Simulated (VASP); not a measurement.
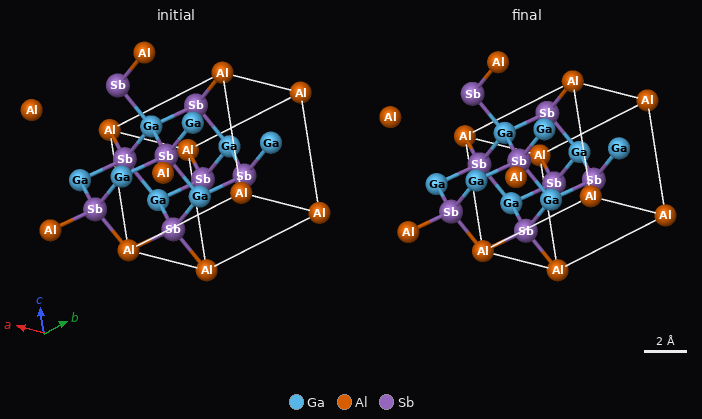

The structure of solid AlGa$_{3}$Sb$_{4}$ (a generated structure, set up in Cm) before (left) and after (right) a relaxation, at one scale.

Style: ball-and-stick. Shown: the cell of the calculation, repeated 2 × 1 × 1 with one cell outlined, from a free direction.

The run lets cell and atoms move.

These are results of Kohn-Sham DFT of a periodic cell, PBEsol, VASP PAW PBE potentials, recommended in VASP 6.6.1, not measurements.

Input
```
SYSTEM = AlGa3Sb4
  PREC = Accurate
  ENCUT = 200
  EDIFF = 1E-6
  ISMEAR = 0
  SIGMA = 0.02
  LREAL = .False.
  LASPH = .True.
  NELM = 80
  ALGO = Normal
  ISIF = 3
  LWAVE = .False.
  LCHARG = .False.
  GGA = PS
  IBRION = 2
  NSW = 60
  EDIFFG = -0.01
  KPAR = 2
```

Command:
```bash
cat potpaw_PBE.64/Ga_d/POTCAR potpaw_PBE.64/Al/POTCAR potpaw_PBE.64/Sb/POTCAR > POTCAR
mpirun -np 2 vasp_std > vasp.out
```

Summarise the run.

Answer. The largest moves relative to the cell, 0.018 Å, are those of Sb atoms. By element the largest moves are Sb 0.018 Å, Ga 0.007 Å, Al 0.001 Å. Cell: a 4.348 → 4.156 Å (−4.4 %), b 7.531 → 7.199 Å (−4.4 %), c 7.531 → 7.200 Å (−4.4 %). Volume −12.6 %. Among the contacts that change: Ga–Sb 2.663 → 2.539 Å, Al–Sb 2.663 → 2.564 Å. The space group stays Cm (No. 8). The energy falls by 205 meV per atom in 19 geometry steps. The largest force component goes from 0.14 to 0.0073 eV/Å. Pressure: −17.09 GPa at the start and −0.05 GPa at the end. At step 1 the optimiser overshot: the energy rose above the start, and later steps came back. The volume changes by over a tenth within one run on a fixed set of plane waves, so the end point should be relaxed again from the new cell.

Timing: the PBEsol cell relaxation behind this (8 atoms in its input) took 12 min of wall time on 2 MPI ranks of Intel Xeon Platinum 8488C (Sapphire Rapids). The host was shared, so the time is rough.

Follow-up:

A setting needs another look in the VASP run above. ENCUT = 200 eV lies below the default cutoff (ENMAX) of the Ga_d potential. An incomplete basis shows most in the stress, where it acts as a false pressure (Pulay stress), and so also in a relaxed cell. The usual choice for stresses is about 1.3 times the largest ENMAX.

So the calculation was run again with this line in the INCAR, and nothing else changed:

```
ENCUT = 380
```

|  | first run | second run |
| --- | --- | --- |
| relaxed volume per atom (Å³) | 25.39 | 28.70 |
| relaxed length of the first cell vector (Å) | 4.156 | 4.331 |
| relaxed length of the second cell vector (Å) | 7.199 | 7.499 |
| relaxed length of the third cell vector (Å) | 7.200 | 7.499 |
| gap on the k mesh (eV) | 0.66 | 0.21 |

With the change the relaxed volume per atom grows by 3.31 Å³ (13 %) and the gap falls by 0.45 eV. As far as this setting goes, the second run's values are the better ones. The other settings and the input cell are as before, and weren't tested.

Both runs used VASP 6.6.1, the later one in a build with local bug fixes that don't change this comparison. The second took 17 min on one core of an Intel Xeon 6975P-C, on a shared host.
